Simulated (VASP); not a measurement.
**SiC: geometry relaxation (part 2 of 2)**

Continued. System: SiC (F-43m, 2 atoms in the cell). Method: Kohn-Sham DFT of a periodic cell, LDA, VASP PAW LDA potentials, recommended, no spin polarisation (VASP 6.6.1); cutoff 350 eV, 6×6×6 k-mesh, Gaussian smearing of 0.02 eV. The structure derives from an entry of the Crystallography Open Database.

Geometry of the input (Å; fractional positions):
```
0.0000  2.1565  2.1565
2.1565  0.0000  2.1565
2.1565  2.1565  0.0000
Si 0.0000  0.0000  0.0000
C  0.2500  0.2500  0.2500
```

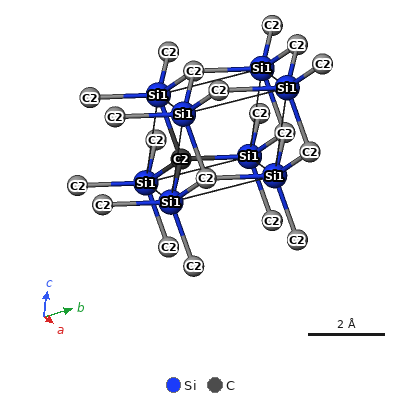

**Figure 1.** The geometry at step 1, counting from 0 (ball-and-stick view of the cell of the calculation, seen slightly off an axis; neighbours outside the cell are drawn fainter; atoms are numbered from 1 in the order of the input).

Parts of OUTCAR, continued:
```
  energy-cutoff  :      350.00
  volume of cell :       20.06
 maximum number of plane-waves:       310
 NGX is ok and might be reduce to    20
   NGX =  9   NGY =  9   NGZ =  9

--------------------------------------- Ionic step        1  -------------------------------------------

 number of electron       8.0000002 magnetization

 Free energy of the ion-electron system (eV)
  ---------------------------------------------------
  ext. energy  EPLUGINS =         0.00000000
  ---------------------------------------------------
  free energy    TOTEN  =       -16.64017102 eV

  energy without entropy =      -16.64017102  energy(sigma->0) =      -16.64017102

------------------------ aborting loop because EDIFF is reached ----------------------------------------

  FORCE on cell =-STRESS in cart. coord.  units (eV):
  Direction    XX          YY          ZZ          XY          YZ          ZX
  --------------------------------------------------------------------------------------
  -------------------------------------------------------------------------------------
  Total       -0.0509618     -0.0509618     -0.0509618      0.0000000     -0.0000000      0.0000000
  in kB       -4.0707439     -4.0707439     -4.0707439      0.0000000     -0.0000000      0.0000000
  external PRESSURE =      -4.0707439 kB  Pullay stress =       0.0000000 kB

 VOLUME and BASIS-vectors are now :
 -----------------------------------------------------------------------------
  energy-cutoff  :      350.00
  volume of cell :       20.06
      direct lattice vectors                 reciprocal lattice vectors
     0.000000000  2.156505597  2.156505597    -0.231856574  0.231856574  0.231856574
     2.156505597  0.000000000  2.156505597     0.231856574 -0.231856574  0.231856574
     2.156505597  2.156505597  0.000000000     0.231856574  0.231856574 -0.231856574

 POSITION                                       TOTAL-FORCE (eV/Angst)
 -----------------------------------------------------------------------------------
      0.00000      0.00000      0.00000        -0.000000     -0.000000     -0.000000
      1.07825      1.07825      1.07825         0.000000      0.000000      0.000000
 -----------------------------------------------------------------------------------
    total drift:                               -0.000000     -0.000000     -0.000000

  FREE ENERGIE OF THE ION-ELECTRON SYSTEM (eV)
  ---------------------------------------------------
  free  energy   TOTEN  =       -16.6401710233 eV

  energy  without entropy=      -16.6401710233  energy(sigma->0) =      -16.64017102

--------------------------------------- Ionic step        2  -------------------------------------------

 number of electron       8.0000002 magnetization

------------------------ aborting loop because EDIFF is reached ----------------------------------------

  FORCE on cell =-STRESS in cart. coord.  units (eV):
  Direction    XX          YY          ZZ          XY          YZ          ZX
  --------------------------------------------------------------------------------------
  -------------------------------------------------------------------------------------
  Total        0.0663204      0.0663204      0.0663204      0.0000000      0.0000000     -0.0000000
  in kB        5.3171421      5.3171421      5.3171421      0.0000000      0.0000000     -0.0000000
  external PRESSURE =       5.3171421 kB  Pullay stress =       0.0000000 kB

 VOLUME and BASIS-vectors are now :
 -----------------------------------------------------------------------------
  energy-cutoff  :      350.00
  volume of cell :       19.98
      direct lattice vectors                 reciprocal lattice vectors
     0.000000000  2.153854677  2.153854677    -0.232141939  0.232141939  0.232141939
     2.153854677 -0.000000000  2.153854677     0.232141939 -0.232141939  0.232141939
     2.153854677  2.153854677  0.000000000     0.232141939  0.232141939 -0.232141939

 POSITION                                       TOTAL-FORCE (eV/Angst)
 -----------------------------------------------------------------------------------
      4.30771      4.30771      4.30771         0.000000      0.000000      0.000000
      1.07693      1.07693      1.07693        -0.000000     -0.000000     -0.000000
 -----------------------------------------------------------------------------------
    total drift:                               -0.000000     -0.000000     -0.000000

  FREE ENERGIE OF THE ION-ELECTRON SYSTEM (eV)
  ---------------------------------------------------
  free  energy   TOTEN  =       -16.6401430840 eV

  energy  without entropy=      -16.6401430840  energy(sigma->0) =      -16.64014308

--------------------------------------- Ionic step        3  -------------------------------------------

 number of electron       8.0000002 magnetization

 Free energy of the ion-electron system (eV)
  ---------------------------------------------------
  ext. energy  EPLUGINS =         0.00000000
  ---------------------------------------------------
  free energy    TOTEN  =       -16.64021208 eV

  energy without entropy =      -16.64021208  energy(sigma->0) =      -16.64021208

 E-fermi :   8.5743     XC(G=0): -11.6955

 val. band max:        8.4474085022   @ k =   0.0000   0.0000   0.0000
 cond. band min:       9.7149585592   @ k =   0.5000   0.5000   0.0000
 fundamental gap:      1.2675500570
 Fermi energy:         8.5742923536

 k-point     1 :       0.0000    0.0000    0.0000
  band No.  band energies     occupation
      1      -7.1395      2.00000
      2       8.4474      2.00000
      3       8.4474      2.00000
      4       8.4474      2.00000
      5      15.1032      0.00000
      6      15.8630      0.00000
      7      15.8630      0.00000
      8      15.8630      0.00000

 k-point     2 :       0.1667    0.0000    0.0000
  band No.  band energies     occupation
      1      -6.5842      2.00000
      2       6.0659      2.00000
      3       8.1158      2.00000
      4       8.1158      2.00000
      5      15.0342      0.00000
      6      16.3885      0.00000
      7      16.3885      0.00000
      8      17.0463      0.00000

 k-point     3 :       0.3333    0.0000    0.0000
  band No.  band energies     occupation
      1      -5.0030      2.00000
      2       2.1795      2.00000
      3       7.5942      2.00000
      4       7.5942      2.00000
      5      14.3691      0.00000
      6      16.1525      0.00000
      7      16.1525      0.00000
      8      18.5101      0.00000

 k-point     4 :       0.5000    0.0000    0.0000
  band No.  band energies     occupation
      1      -3.3997      2.00000
      2      -0.2978      2.00000
      3       7.3846      2.00000
      4       7.3846      2.00000
      5      14.1260      0.00000
      6      15.7086      0.00000
      7      15.7086      0.00000
      8      18.5808      0.00000

 k-point     5 :       0.1667    0.1667    0.0000
  band No.  band energies     occupation
      1      -6.3989      2.00000
      2       6.7006      2.00000
      3       7.3106      2.00000
      4       7.3106      2.00000
      5      14.0552      0.00000
      6      16.0397      0.00000
      7      17.6384      0.00000
      8      17.6384      0.00000

 [... the levels of 10 k-points are left out ...]

 k-point    16 :      -0.3333    0.5000    0.1667
  band No.  band energies     occupation
      1      -1.6968      2.00000
      2       1.0701      2.00000
      3       3.7923      2.00000
      4       3.9241      2.00000
      5      12.4170      0.00000
      6      15.6065      0.00000
      7      19.4703      0.00000
      8      20.8715      0.00000

------------------------ aborting loop because EDIFF is reached ----------------------------------------

  FORCE on cell =-STRESS in cart. coord.  units (eV):
  Direction    XX          YY          ZZ          XY          YZ          ZX
  --------------------------------------------------------------------------------------
  -------------------------------------------------------------------------------------
  Total       -0.0002427     -0.0002427     -0.0002427      0.0000000     -0.0000000     -0.0000000
  in kB       -0.0194194     -0.0194194     -0.0194194      0.0000000     -0.0000000     -0.0000000
  external PRESSURE =      -0.0194194 kB  Pullay stress =       0.0000000 kB

 VOLUME and BASIS-vectors are now :
 -----------------------------------------------------------------------------
  energy-cutoff  :      350.00
  volume of cell :       20.03
      direct lattice vectors                 reciprocal lattice vectors
     0.000000000  2.155353711  2.155353711    -0.231980485  0.231980485  0.231980485
     2.155353711 -0.000000000  2.155353711     0.231980485 -0.231980485  0.231980485
     2.155353711  2.155353711  0.000000000     0.231980485  0.231980485 -0.231980485

 POSITION                                       TOTAL-FORCE (eV/Angst)
 -----------------------------------------------------------------------------------
      0.00000      0.00000      0.00000         0.000000      0.000000      0.000000
      1.07768      1.07768      1.07768        -0.000000     -0.000000     -0.000000
 -----------------------------------------------------------------------------------
    total drift:                               -0.000000     -0.000000     -0.000000

  FREE ENERGIE OF THE ION-ELECTRON SYSTEM (eV)
  ---------------------------------------------------
  free  energy   TOTEN  =       -16.6402120751 eV

  energy  without entropy=      -16.6402120751  energy(sigma->0) =      -16.64021208

 reached required accuracy - stopping structural energy minimisation
```

CONTCAR:
```
SiC
   1.00000000000000
     0.0000000000000000    2.1553537109290262    2.1553537109290262
     2.1553537109290262   -0.0000000000000000    2.1553537109290262
     2.1553537109290262    2.1553537109290262    0.0000000000000000
  Si              C
     1     1
Direct
     0.0000000000000000    0.0000000000000000    0.0000000000000000
     0.2500000000000000    0.2500000000000000    0.2500000000000000

  0.00000000E+00  0.00000000E+00  0.00000000E+00
  0.00000000E+00  0.00000000E+00  0.00000000E+00
```

Trajectory as extended XYZ (Å, eV, eV/Å), 3 frames, from step=0 to step=2:
```
2
Lattice="0.0000 2.1565 2.1565 2.1565 0.0000 2.1565 2.1565 2.1565 0.0000" Properties=species:S:1:pos:R:3:forces:R:3 step=0 energy=-16.64017
Si    0.0000    0.0000    0.0000    0.0000   0.0000   0.0000
C     1.0783    1.0783    1.0783    0.0000   0.0000   0.0000
2
Lattice="0.0000 2.1539 2.1539 2.1539 -0.0000 2.1539 2.1539 2.1539 0.0000" Properties=species:S:1:pos:R:3:forces:R:3 step=1 energy=-16.64014
Si    4.3077    4.3077    4.3077    0.0000   0.0000   0.0000
C     1.0769    1.0769    1.0769    0.0000   0.0000   0.0000
2
Lattice="0.0000 2.1554 2.1554 2.1554 -0.0000 2.1554 2.1554 2.1554 0.0000" Properties=species:S:1:pos:R:3:forces:R:3 step=2 energy=-16.64021
Si    0.0000    0.0000    0.0000    0.0000   0.0000   0.0000
C     1.0777    1.0777    1.0777    0.0000   0.0000   0.0000
```

Key numbers:

```json
{"quantity": "outcome", "value": "converged"}
{"quantity": "space group (tolerance 0.01 Å)", "value": "F-43m (216)"}
{"quantity": "electrons treated", "value": "8"}
{"quantity": "free energy", "value": "−16.6402 eV"}
{"quantity": "gap on the k-point mesh", "value": "1.27 eV"}
{"quantity": "pressure", "value": "0.00 GPa"}
{"quantity": "final volume", "value": "20.03 Å³"}
{"quantity": "largest force (length of the vector) at the end", "value": "under 0.001 eV/Å"}
{"quantity": "final cell", "value": "a = 3.048 Å, b = 3.048 Å, c = 3.048 Å, α = 60.00°, β = 60.00°, γ = 60.00°"}
{"quantity": "wall time", "value": "3.2 s"}
{"quantity": "peak memory", "value": "0.11 GiB"}
```

Hardware: one MPI rank of Intel Xeon Platinum 8488C (Sapphire Rapids). The host was shared with other jobs.

A second look at the settings:

There is a fault in the input of the VASP run above. ENCUT = 350 eV lies below the default cutoff (ENMAX) of the C potential. An incomplete basis shows most in the stress, where it acts as a false pressure (Pulay stress), and so also in a relaxed cell. The usual choice for stresses is about 1.3 times the largest ENMAX.

The run was repeated with this line in the INCAR, all else as before:

```
ENCUT = 520
```

|  | first run | second run |
| --- | --- | --- |
| relaxed volume per atom (Å³) | 10.01 | 10.16 |
| relaxed length of the first cell vector (Å) | 3.048 | 3.063 |
| gap on the k mesh (eV) | 1.27 | 1.28 |

With the change the relaxed volume per atom grows by 0.15 Å³ (1.5 %). As far as this setting goes, the second run's values are the better ones. The other settings and the input cell are as before, and weren't tested.

Both runs used VASP 6.6.1, the later one in a build with local bug fixes that don't change this comparison. The second took 2.3 s on one core of an Intel Xeon 6975P-C, on a shared host.

The calculation was launched with:

```sh
cat potpaw_LDA.64/Si/POTCAR potpaw_LDA.64/C/POTCAR > POTCAR
mpirun -np 1 vasp_std > vasp.out
```
